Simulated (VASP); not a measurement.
# Run report: C, Born-charge calculation (part 2 of 2)

The same run, continued: C (Fd-3m, 2 atoms in the cell); Kohn-Sham DFT of a periodic cell, PBE, VASP PAW PBE potentials, recommended, no spin polarisation (VASP 6.6.1); cutoff 350 eV, 14×14×14 k-mesh, Gaussian smearing of 0.02 eV. The structure derives from an entry of the Crystallography Open Database.

Geometry of the input (Å; fractional positions):
```
-0.0000  1.7723  1.7723
1.7723  0.0000  1.7723
1.7723  1.7723  -0.0000
C  0.0000  0.0000  0.0000
C  0.2500  0.2500  0.2500
```

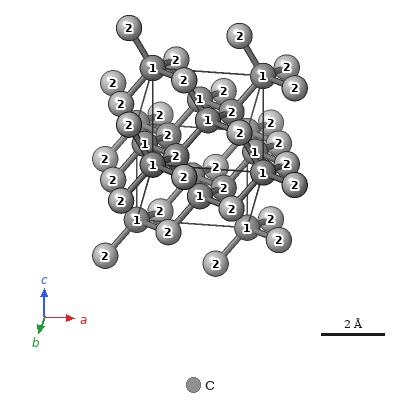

**Figure 1.** The structure as given in the input (ball-and-stick view of the cell 4 times as large as that of the calculation, set on its symmetry axes, seen at an oblique angle; neighbours outside the cell are drawn fainter; atoms are numbered from 1 in the order of the input).

## Parts of OUTCAR, continued
```
 k-point     4 :       0.2143    0.0000    0.0000
  band No.  band energies     occupation
      1     -10.4592      2.00000
      2       4.5660      2.00000
      3       8.5348      2.00000
      4       8.5348      2.00000
      5      17.6051      0.00000
      6      17.6051      0.00000
      7      18.0502      0.00000
      8      24.7451      0.00000

 k-point     5 :       0.2857    0.0000    0.0000
  band No.  band energies     occupation
      1      -9.4782      2.00000
      2       2.0944      2.00000
      3       7.9579      2.00000
      4       7.9579      2.00000
      5      18.2007      0.00000
      6      18.2007      0.00000
      7      18.5607      0.00000
      8      25.3268      0.00000

 [... the levels of 18 k-points are left out ...]

 k-point    24 :       0.2857    0.1429    0.0000
  band No.  band energies     occupation
      1      -9.6611      2.00000
      2       3.9014      2.00000
      3       6.6290      2.00000
      4       7.3856      2.00000
      5      16.0148      0.00000
      6      20.2089      0.00000
      7      20.2715      0.00000
      8      22.6238      0.00000

 [... further k-points ...]

  FORCE on cell =-STRESS in cart. coord.  units (eV):
  Direction    XX          YY          ZZ          XY          YZ          ZX
  --------------------------------------------------------------------------------------
  -------------------------------------------------------------------------------------
  Total       -0.0054362     -0.0054362     -0.0054362      0.0000000      0.0000000     -0.0000000
  in kB       -0.7822764     -0.7822764     -0.7822764      0.0000000      0.0000000     -0.0000000
  external PRESSURE =      -0.7822764 kB  Pullay stress =       0.0000000 kB

 VOLUME and BASIS-vectors are now :
 -----------------------------------------------------------------------------
  energy-cutoff  :      350.00
  volume of cell :       11.13
      direct lattice vectors                 reciprocal lattice vectors
     0.000000000  1.772309153  1.772309153    -0.282117823  0.282117823  0.282117823
     1.772309153  0.000000000  1.772309153     0.282117823 -0.282117823  0.282117823
     1.772309153  1.772309153  0.000000000     0.282117823  0.282117823 -0.282117823

 POSITION                                       TOTAL-FORCE (eV/Angst)
 -----------------------------------------------------------------------------------
      0.00000      0.00000      0.00000         0.000000      0.000000      0.000000
      0.88615      0.88615      0.88615        -0.000000     -0.000000     -0.000000
 -----------------------------------------------------------------------------------
    total drift:                                0.000000      0.000000      0.000000

  FREE ENERGIE OF THE ION-ELECTRON SYSTEM (eV)
  ---------------------------------------------------
  free  energy   TOTEN  =       -18.2128489563 eV

  energy  without entropy=      -18.2128489563  energy(sigma->0) =      -18.21284896

 HEAD OF MICROSCOPIC STATIC DIELECTRIC TENSOR (INDEPENDENT PARTICLE, excluding Hartree and local field effects)
 ------------------------------------------------------
           5.919734     0.000000    -0.000000
           0.000000     5.919734     0.000000
           0.000000    -0.000000     5.919734
 ------------------------------------------------------

 Free energy of the ion-electron system (eV)
  ---------------------------------------------------
  ---------------------------------------------------
  free energy    TOTEN  =        -0.15920508 eV

  energy without entropy =       -0.15920508

------------------------ aborting loop because EDIFF is reached ----------------------------------------

--------------------------------------- Ionic step        2  -------------------------------------------

------------------------ aborting loop because EDIFF is reached ----------------------------------------

--------------------------------------- Ionic step        3  -------------------------------------------

------------------------ aborting loop because EDIFF is reached ----------------------------------------

 PIEZOELECTRIC TENSOR FIELD DIRECTION 3  (e Angst)
 -----------------------------------------------------------------------------
    -0.00015 -0.00000  0.00000           ( -0.00000  0.00000  0.00000)
    -0.00000 -0.00015  0.00000           (  0.00000 -0.00000  0.00000)
     0.00000  0.00000 -0.00014           (  0.00000  0.00000 -0.00001)

 PIEZOELECTRIC TENSOR FIELD DIRECTION 3  (C/m^2)
 -----------------------------------------------------------------------------
    -0.00021 -0.00000  0.00000
    -0.00000 -0.00021  0.00000
     0.00000  0.00000 -0.00020

--------------------------------------- Ionic step        4  -------------------------------------------

 Free energy of the ion-electron system (eV)
  ---------------------------------------------------
  ---------------------------------------------------
  free energy    TOTEN  =        -0.11139660 eV

  energy without entropy =       -0.11139660

------------------------ aborting loop because EDIFF is reached ----------------------------------------

 INTERNAL STRAIN TENSOR  FOR ION    1  DIRECTION 1   (eV/Angst):
 -----------------------------------------------------------------------------
     0.00427  0.00000  0.00000
     0.00000 -0.00173  5.10266
     0.00000  5.10266 -0.00173

 MACROSCOPIC STATIC DIELECTRIC TENSOR (including local field effects in DFT)
 ------------------------------------------------------
           5.812639    -0.000000     0.000000
          -0.000000     5.812639     0.000000
          -0.000000     0.000000     5.812639
 ------------------------------------------------------

 PIEZOELECTRIC TENSOR (including local field effects)  for field in x, y, z        (e  Angst)
          XX          YY          ZZ          XY          YZ          ZX
  --------------------------------------------------------------------------------
  x     0.00000    -0.00000     0.00000     0.00000    -0.00000    -0.00000
  y     0.00000    -0.00000    -0.00000    -0.00000    -0.00000     0.00000
  z     0.00000     0.00000     0.00000     0.00000    -0.00000     0.00000

 PIEZOELECTRIC TENSOR (including local field effects)  for field in x, y, z        (C/m^2)
          XX          YY          ZZ          XY          YZ          ZX
  --------------------------------------------------------------------------------
  x     0.00000    -0.00000     0.00000     0.00000    -0.00000    -0.00000
  y     0.00000    -0.00000    -0.00000    -0.00000    -0.00000     0.00000
  z     0.00000     0.00000     0.00000     0.00000    -0.00000     0.00000

 BORN EFFECTIVE CHARGES (including local field effects) (in |e|, cummulative output)
 ---------------------------------------------------------------------------------
 ion    1
    1     0.00000     0.00000     0.00000
    2     0.00000     0.00000     0.00000
    3     0.00000     0.00000     0.00000
 ion    2
    1     0.00000     0.00000     0.00000
    2     0.00000    -0.00000     0.00000
    3     0.00000     0.00000    -0.00000

 INTERNAL STRAIN TENSOR FOR ION    2 for displacements in x,y,z  (eV/Angst):
          X           Y           Z          XY          YZ          ZX
  --------------------------------------------------------------------------------
  x    -0.00000     0.00000     0.00000     0.00000    -5.10266     0.00000
  y     0.00000     0.00000     0.00000     0.00000     0.00000    -5.10266
  z     0.00000     0.00000    -0.00000    -5.10266     0.00000     0.00000

 SECOND DERIVATIVES (NOT SYMMETRIZED)
 ------------------------------------
               1X          1Y          1Z          2X          2Y          2Z
  1X   -39.298718    0.000000    0.000000   39.298718    0.000000    0.000000
  1Y     0.000000  -39.298718    0.000000    0.000000   39.298718    0.000000
  1Z     0.000000    0.000000  -39.298718    0.000000    0.000000   39.298718
  2X    39.298718    0.000000    0.000000  -39.298718    0.000000    0.000000
  2Y     0.000000   39.298718    0.000000    0.000000  -39.298718    0.000000
  2Z     0.000000    0.000000   39.298718    0.000000    0.000000  -39.298718

 Eigenvectors and eigenvalues of the dynamical matrix
 ----------------------------------------------------

   1 f  =   39.991282 THz   251.272637 2PiTHz 1333.965589 cm-1   165.390580 meV
             X         Y         Z           dx          dy          dz
      0.000000  0.000000  0.000000     0.000000    0.156693    0.689527
      0.886155  0.886155  0.886155     0.000000   -0.156693   -0.689527

   2 f  =   39.991282 THz   251.272637 2PiTHz 1333.965589 cm-1   165.390580 meV
             X         Y         Z           dx          dy          dz
      0.000000  0.000000  0.000000     0.707107    0.000000    0.000000
      0.886155  0.886155  0.886155    -0.707107    0.000000    0.000000

   3 f  =   39.991282 THz   251.272637 2PiTHz 1333.965589 cm-1   165.390580 meV
             X         Y         Z           dx          dy          dz
      0.000000  0.000000  0.000000     0.000000    0.689527   -0.156693
      0.886155  0.886155  0.886155     0.000000   -0.689527    0.156693

   4 f  =    0.000000 THz     0.000002 2PiTHz    0.000012 cm-1     0.000001 meV
             X         Y         Z           dx          dy          dz
      0.000000  0.000000  0.000000     0.000000   -0.691083    0.149679
      0.886155  0.886155  0.886155     0.000000   -0.691083    0.149679

   5 f  =    0.000000 THz     0.000000 2PiTHz    0.000000 cm-1     0.000000 meV
             X         Y         Z           dx          dy          dz
      0.000000  0.000000  0.000000     0.707107    0.000000    0.000000
      0.886155  0.886155  0.886155     0.707107    0.000000    0.000000

   6 f/i=    0.000001 THz     0.000004 2PiTHz    0.000020 cm-1     0.000002 meV
             X         Y         Z           dx          dy          dz
      0.000000  0.000000  0.000000     0.000000    0.149679    0.691083
      0.886155  0.886155  0.886155     0.000000    0.149679    0.691083

--------------------------------------------------------------------------------------------------------

 MACROSCOPIC STATIC DIELECTRIC TENSOR IONIC CONTRIBUTION
 ------------------------------------------------------
           0.000000     0.000000     0.000000
           0.000000     0.000000     0.000000
           0.000000     0.000000     0.000000
 ------------------------------------------------------

 ELASTIC MODULI CONTR FROM IONIC RELAXATION (kBar)
 Direction    XX          YY          ZZ          XY          YZ          ZX
 --------------------------------------------------------------------------------
 XX          -0.0000     -0.0000      0.0000      0.0000     -0.0000      0.0000
 YY          -0.0000     -0.0000     -0.0000      0.0000      0.0000      0.0000
 ZZ           0.0000     -0.0000     -0.0000     -0.0000      0.0000      0.0000
 XY           0.0000      0.0000     -0.0000    -95.3405      0.0000      0.0000
 YZ          -0.0000      0.0000      0.0000      0.0000    -95.3405      0.0000
 ZX           0.0000      0.0000      0.0000      0.0000      0.0000    -95.3405
 --------------------------------------------------------------------------------

 PIEZOELECTRIC TENSOR IONIC CONTR  for field in x, y, z        (C/m^2)
          XX          YY          ZZ          XY          YZ          ZX
  --------------------------------------------------------------------------------
  x     0.00000     0.00000     0.00000     0.00000     0.00000     0.00000
  y    -0.00000    -0.00000    -0.00000     0.00000     0.00000     0.00000
  z    -0.00000    -0.00000     0.00000     0.00000     0.00000     0.00000
```

## CONTCAR
```
C
   1.00000000000000
     0.0000000000000000    1.7723091527999999    1.7723091527999999
     1.7723091527999999    0.0000000000000000    1.7723091527999999
     1.7723091527999999    1.7723091527999999    0.0000000000000000
  C
     2
Direct
     0.0000000000000000    0.0000000000000000    0.0000000000000000
     0.2500000000000000    0.2500000000000000    0.2500000000000000

  0.00000000E+00  0.00000000E+00  0.00000000E+00
  0.00000000E+00  0.00000000E+00  0.00000000E+00
```

## Key numbers

- outcome: converged
- space group (tolerance 0.01 Å): Fd-3m (227)
- electrons treated: 8
- Fermi energy: 10.085 eV
- gap on the k-point mesh: 4.18 eV
- ε∞ (xx, yy, zz): 5.81, 5.81, 5.81
- wall time: 23 s
- peak memory: 0.17 GiB

Hardware used: one MPI rank of Intel Xeon 6975P-C (Granite Rapids). The host was shared with other jobs.

Follow-up:

There is a fault in the input of the VASP run above. ENCUT = 350 eV lies below the default cutoff (ENMAX) of the C potential. An incomplete basis shows most in the stress, where it acts as a false pressure (Pulay stress), and so also in a relaxed cell. The usual choice for stresses is about 1.3 times the largest ENMAX.

The run was repeated with this line in the INCAR, all else as before:

```
ENCUT = 520
```

|  | first run | second run |
| --- | --- | --- |
| gap on the k mesh (eV) | 4.18 | 4.17 |
| electronic dielectric constant, mean of the diagonal | 5.81 | 5.82 |
| highest mode of the calculated cell (cm⁻¹) | 1334 | 1323 |

With the change the highest mode falls by 11 cm⁻¹ (0.8 %). As far as this setting goes, the second run's values are the better ones. The other settings and the input cell are as before, and weren't tested.

Both runs used VASP 6.6.1, the later one in a build with local bug fixes that don't change this comparison. The second took 64 s on one core of an Intel Xeon 6975P-C, on a shared host.

The run was started with:

```sh
cat potpaw_PBE.64/C/POTCAR > POTCAR
mpirun -np 1 vasp_std > vasp.out
```
